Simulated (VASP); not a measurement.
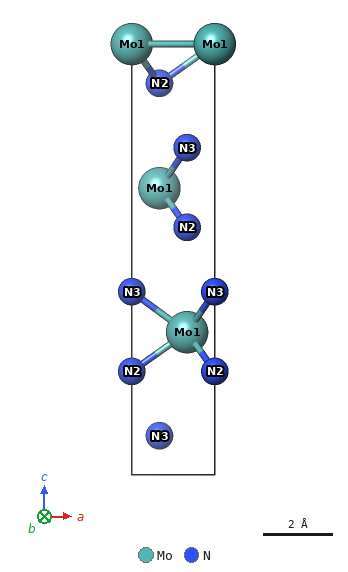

This is the input geometry for a relaxation of solid MoN₂ (a generated structure, set up in R3m). A ball-and-stick model of the conventional cell (3 times the calculation's cell), seen along the b axis. Lengths and directions refer to the drawn axes.

The run lets cell and atoms move.

Level of theory: Kohn-Sham DFT of a periodic cell, PBE with D3(BJ), VASP PAW PBE potentials, recommended in VASP.

Input
```
PREC = Accurate
ENCUT = 250
EDIFF = 1E-7
ISMEAR = 0
SIGMA = 0.02
LREAL = False
LASPH = True
NELM = 60
ALGO = Fast
ISIF = 3
LWAVE = False
LCHARG = False
GGA = PE
IVDW = 12
IBRION = 2
NSW = 80
EDIFFG = -0.002
```

Command:
```bash
cat potpaw_PBE.64/Mo_sv/POTCAR potpaw_PBE.64/N/POTCAR > POTCAR
mpirun -np 1 vasp_std > vasp.out
```

The structure:
```xyz
3
Lattice="1.4008 0.8087 4.2091 -1.4008 0.8087 4.2091 0.0000 -1.6175 4.2091" Properties=species:S:1:pos:R:3 pbc="T T T"
Mo    0.0000    0.0000   12.5863
N     0.0000    0.0000    3.0230
N     0.0000    0.0000    5.3522
```

> Where does the relaxation end?

Over 31 geometry steps the energy falls by 0.362 eV per cell of the calculation. Largest force component: 0.34 eV/Å at the start, 0.00073 eV/Å at the end. Pressure: −23.56 GPa at the start and −0.01 GPa at the end. The largest move relative to the cell is that of N2, 0.11 Å along −c. By element the largest moves are N 0.11 Å, Mo 0.08 Å. Cell: a = b 2.802 → 2.850 Å (+1.7 %), c 12.627 → 11.209 Å (−11.2 %). Volume −8.2 %. Near-neighbour distances that change, for instance: Mo1–N3 2.005 → 1.925 Å, Mo1–N2 1.982 → 2.041 Å, Mo1–Mo1 2.802 → 2.850 Å. Among the angles between lasting bonds that change: Mo1–N3–Mo1 88.7° → 95.5°. The space group stays R3m (No. 160). At step 1 the optimiser overshot: the energy rose above the start, and later steps came back. It ran on 1 thread of AMD EPYC 7R13 Processor (Zen 3), on a shared host.

History of the run:

```tsv
step	E − E(0), meV/atom	largest force component, eV/Å	pressure, GPa	volume, Å³/atom
0	0.00	0.3399	-23.56	9.537
1	328.68	5.7898	113.02	7.714
2	-48.98	1.5140	3.88	9.043
3	-49.21	1.5926	5.81	9.011
4	-104.17	0.8655	-0.28	8.797
5	-104.28	0.9372	-0.49	8.784
6	-113.15	0.2803	1.60	8.719
7	-113.22	0.2814	1.38	8.723
8	-117.08	0.2476	-1.61	8.789
9	-118.22	0.2124	-3.39	8.828
10	-116.87	0.1065	-7.39	8.907
11	-118.48	0.2096	-4.26	8.846
12	-119.64	0.1392	-2.13	8.822
13	-119.73	0.2034	-1.05	8.809
14	-119.75	0.1852	-1.36	8.813
16	-120.17	0.1012	0.68	8.770
17	-120.30	0.0427	-0.01	8.774
18	-120.34	0.0438	-0.64	8.777
19	-120.43	0.0409	-0.21	8.766
20	-120.47	0.0371	0.30	8.753
21	-120.47	0.0365	0.36	8.751
22	-120.50	0.0373	-0.07	8.757
23	-120.51	0.0374	-0.24	8.759
24	-120.52	0.0042	0.10	8.756
25	-120.52	0.0070	0.05	8.756
27	-120.52	0.0042	-0.02	8.758
28	-120.52	0.0035	0.02	8.757
29	-120.52	0.0039	0.02	8.757
30	-120.52	0.0020	0.02	8.758
31	-120.52	0.0007	-0.01	8.758
```

After the run, drawn alike:

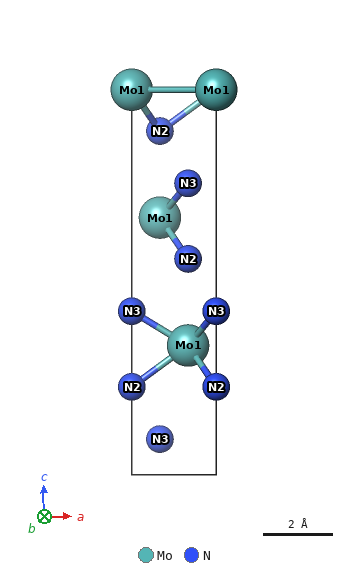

Time and hardware: the PBE+D3(BJ) cell relaxation behind this (3 atoms in its input) took 16 min of wall time on one MPI rank of AMD EPYC 7R13 (Zen 3). The machine was shared with other jobs, which can slow a run.

Checking the settings:

A setting needs another look in the VASP run above. ENCUT = 250 eV lies below the default cutoff (ENMAX) of the N potential. An incomplete basis shows most in the stress, where it acts as a false pressure (Pulay stress), and so also in a relaxed cell. The usual choice for stresses is about 1.3 times the largest ENMAX.

So the calculation was run again with this line in the INCAR, all else as before:

```
ENCUT = 520
```

|  | first run | second run |
| --- | --- | --- |
| relaxed volume per atom (Å³) | 8.76 | 10.48 |
| relaxed length of the first cell vector (Å) | 4.083 | 4.248 |

With the change the relaxed volume per atom grows by 1.72 Å³ (20 %). As far as this setting goes, the second run's values are the better ones. But the second run ends far from its input cell, whose plane waves it kept, so it should be relaxed again from there. The other settings and the input cell are as before, and weren't tested. The table's cell vectors are those of the input file, which needn't be the axes named or drawn above.

Both runs used VASP 6.6.1, the later one in a build with local bug fixes that don't change this comparison. The second took 32 min on one core of an Intel Xeon 6975P-C, on a shared host.
